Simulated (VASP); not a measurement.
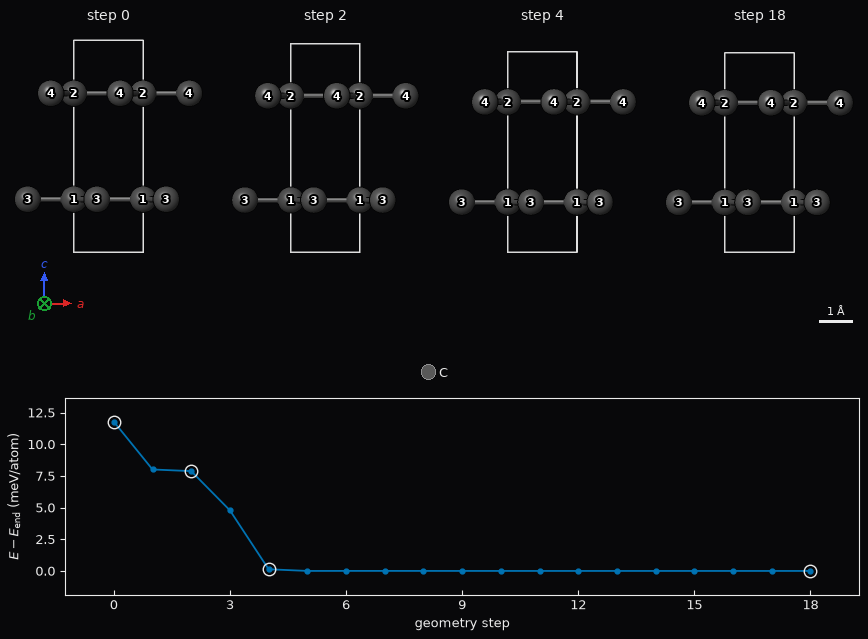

Frames of a relaxation of a crystal of C (set up in P6_3/mmc), marked on the history of the run. Style: ball-and-stick. Shown: the cell of the calculation, along the b axis.

The run lets cell and atoms move.

The calculation used Kohn-Sham DFT of a periodic cell, LDA, VASP PAW LDA potentials, recommended (VASP 6.6.1).

Input file:
```
PREC = Accurate ; ENCUT = 350
EDIFF = 1E-7 ; ISMEAR = 0
SIGMA = 0.02 ; LREAL = F
LASPH = T ; NELM = 60
ALGO = Normal ; ISIF = 3
LWAVE = F ; LCHARG = F
GGA = CA ; IBRION = 2
NSW = 80 ; EDIFFG = -0.002
```

Run as
```bash
cat potpaw_LDA.64/C/POTCAR > POTCAR
mpirun -np 1 vasp_std > vasp.out
```

Q: Describe the path.

A: The atoms keep their places relative to the cell (all moves are under 0.005 Å). The volume changes by −6.2 %, with a = b 2.442 → 2.439 Å (−0.2 %), c 6.464 → 6.081 Å (−5.9 %). The space group stays P6_3/mmc (No. 194). The energy falls by 11.8 meV per atom in 18 geometry steps. All forces vanish by symmetry, so only the cell relaxes. The pressure goes from −4.40 to 0.00 GPa. It ran on 1 thread of Intel(R) Xeon(R) 6975P-C (Granite Rapids), on a shared host. From step 0 to 2: volume −2.8 %, energy −3.9 meV per atom. From step 2 to 4: volume −3.1 %, energy −7.7 meV per atom. From step 4 to 18: volume −0.4 %, energy −0.1 meV per atom.

```csv
step,"E − E(0), meV/atom","pressure, GPa","volume, Å³/atom"
0,0.00,-4.40,8.348
1,-3.78,3.95,8.074
2,-3.91,2.60,8.116
3,-7.01,2.03,8.052
4,-11.66,0.42,7.863
5,-11.79,0.10,7.825
6,-11.79,0.15,7.831
7,-11.79,-0.07,7.838
8,-11.79,0.04,7.834
9,-11.79,-0.01,7.834
10,-11.79,-0.09,7.833
11,-11.79,-0.07,7.832
12,-11.79,-0.05,7.831
13,-11.79,-0.02,7.828
14,-11.79,-0.05,7.830
15,-11.79,-0.04,7.829
16,-11.79,-0.03,7.830
17,-11.79,-0.04,7.830
18,-11.79,0.00,7.829
```

Run time: the LDA cell relaxation behind this (4 atoms in its input) took 15 s on one MPI rank of Intel Xeon 6975P-C (Granite Rapids). The machine was shared, so the time is rough.

A second look at the settings:

There is a fault in the input of the VASP run above. ENCUT = 350 eV lies below the default cutoff (ENMAX) of the C potential. An incomplete basis shows most in the stress, where it acts as a false pressure (Pulay stress), and so also in a relaxed cell. The usual choice for stresses is about 1.3 times the largest ENMAX.

The run was repeated with this line in the INCAR, all else as before:

```
ENCUT = 520
```

|  | first run | second run |
| --- | --- | --- |
| relaxed volume per atom (Å³) | 7.83 | 8.57 |
| relaxed length of the first cell vector (Å) | 2.439 | 2.448 |
| relaxed length of the third cell vector (Å) | 6.081 | 6.605 |

With the change the relaxed volume per atom grows by 0.74 Å³ (9.5 %). As far as this setting goes, the second run's values are the better ones. The other settings and the input cell are as before, and weren't tested.

Both runs used VASP 6.6.1, the later one in a build with local bug fixes that don't change this comparison. The second took 13 s on one core of an Intel Xeon 6975P-C, on a shared host.
